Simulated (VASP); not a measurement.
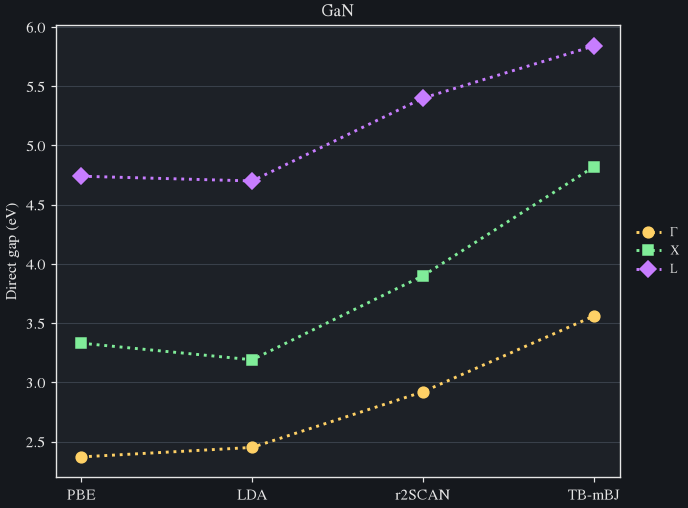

Direct gap at each named k point, by several methods on one cell of rocksalt GaN, space group Fm-3m, 2 atoms in the primitive cell; cubic a = 4.270 Å. All runs are without spin-orbit coupling and carry no moments. The smallest gap is indirect or lies off these points.

```
method  program  Γ (eV)  X (eV)  L (eV)
   PBE     VASP    2.37    3.33    4.74
   LDA     VASP    2.45    3.19    4.70
r2SCAN     VASP    2.92    3.90    5.40
TB-mBJ     VASP    3.56    4.82    5.84
```

Q: Estimate the G0W0@PBE values. It was run as: PBE, VASP PAW PBE potentials, release 64 (Ga_d_GW, N_GW), 6×6×6 k mesh, 450 eV cutoff, Gaussian smearing of 0.01 eV (VASP 6.6.1), G0W0 with GW iterations 1, cutoff of the response function 240 eV, frequency points 50 and empty bands 164.

A: It starts from PBE, whose row gives 2.37 eV at Γ. G0W0@PBE gives 3.30 eV at Γ, 4.36 eV at X and 5.50 eV at L, which is +0.93 eV from PBE at Γ.

Q: Does G0W0@PBE open these direct gaps by one amount over PBE?

A: The shifts are +0.93 eV at Γ, +1.03 eV at X and +0.76 eV at L: a spread of 0.27 eV on a mean of 0.91 eV, so one shift describes them only roughly.

Q: How do the methods rank at Γ?

A: From low to high: PBE 2.37, LDA 2.45, r2SCAN 2.92, G0W0@PBE 3.30, TB-mBJ 3.56 eV.

Settings. PBE: VASP PAW PBE potentials, release 64 (Ga_d, N), 10×10×10 k mesh, 520 eV cutoff, Gaussian smearing of 0.02 eV (VASP 6.6.1). LDA: VASP PAW LDA potentials, release 64 (Ga_d, N), 10×10×10 k mesh, 520 eV cutoff, Gaussian smearing of 0.02 eV (VASP 6.6.1). r2SCAN: VASP PAW PBE potentials, release 64 (Ga_d, N), 10×10×10 k mesh, 520 eV cutoff, Gaussian smearing of 0.02 eV (VASP 6.6.1). TB-mBJ: VASP PAW PBE potentials, release 64 (Ga_d, N), 10×10×10 k mesh, 520 eV cutoff, Gaussian smearing of 0.02 eV (VASP 6.6.1).

These are five of the 6 methods that were run on this cell. The usual form of GaN is wurtzite. The cell was derived from a database entry in an earlier step, so it needn't be the measured one. LDA, GGA and most meta-GGA functionals understate gaps. r2SCAN and TB-mBJ: the PAW data sets were made with another functional. G0W0@PBE: the k mesh is coarse, so the values aren't converged. G0W0@PBE: screening cutoff and mesh are small and nothing is extrapolated, so the quasiparticle values aren't converged. TB-mBJ: this is a model potential built to give gaps, with no total energy. Over all k points computed the smallest gap is 0.40 eV in PBE, 0.22 eV in LDA, 0.89 eV in r2SCAN, 1.22 eV in G0W0@PBE and 2.04 eV in TB-mBJ. The GW values are at finite bands, cutoffs and mesh, short of the basis limit.

Cost: 5 timed runs behind this (inputs of 2 atoms) took 28 s to 6.5 min of wall time each (median 79 s), on one MPI rank of Intel Xeon 6975P-C (Granite Rapids) or Intel Xeon Platinum 8488C (Sapphire Rapids). Of these: LDA band structure, 28 s; PBE band structure, 28 s; TB-mBJ band structure, 79 s; r2SCAN band structure, 1.9 min. Launch command: `mpirun -np 1 vasp_std > vasp.out`. This isn't a like-for-like benchmark. The hosts were shared with other jobs, which can slow a run.

Checking the settings:

There is a warning in the output of one of the VASP runs behind these results (GaN, GW on PBE, 6×6×6 mesh):

```
Automatic setting of frequency mesh for GW failed. Frequency mesh
properly not suitable for determining QP energies. Consider
increasing number of kpoints.
```

The frequency grid, with NOMEGA = 50 and OMEGAMAX left to VASP, is too coarse for a Kohn–Sham gap of 0.37 eV. The warning speaks of k-points, but it appears when OMEGAMAX/NOMEGA is more than about half the Kohn–Sham gap, and a denser frequency grid ends it on the same k mesh.

The run was repeated with these lines in the INCAR, all else as before:

```
NOMEGA = 176
OMEGAMAX = 30
```

The warning no longer appears. A third run, with NOMEGA = 272, tests whether that is enough.

|  | first run | second run | third run |
| --- | --- | --- | --- |
| quasiparticle gap (eV) | 1.22 | 1.23 | 1.22 |
| least direct quasiparticle gap (eV) | 3.30 | 3.27 | 3.26 |

Here the coarse grid did little harm: the three values of the gap lie within 0.01 eV, and those of the direct gap within 0.04 eV. That could only be known by checking. The k mesh, the bands and the response cutoff are unchanged, so this says nothing about their convergence.

All runs used VASP 6.6.1, the later ones in a build with local bug fixes that don't change this comparison. The second took 14 min on one core of an Intel Xeon Platinum 8375C, on a shared host.
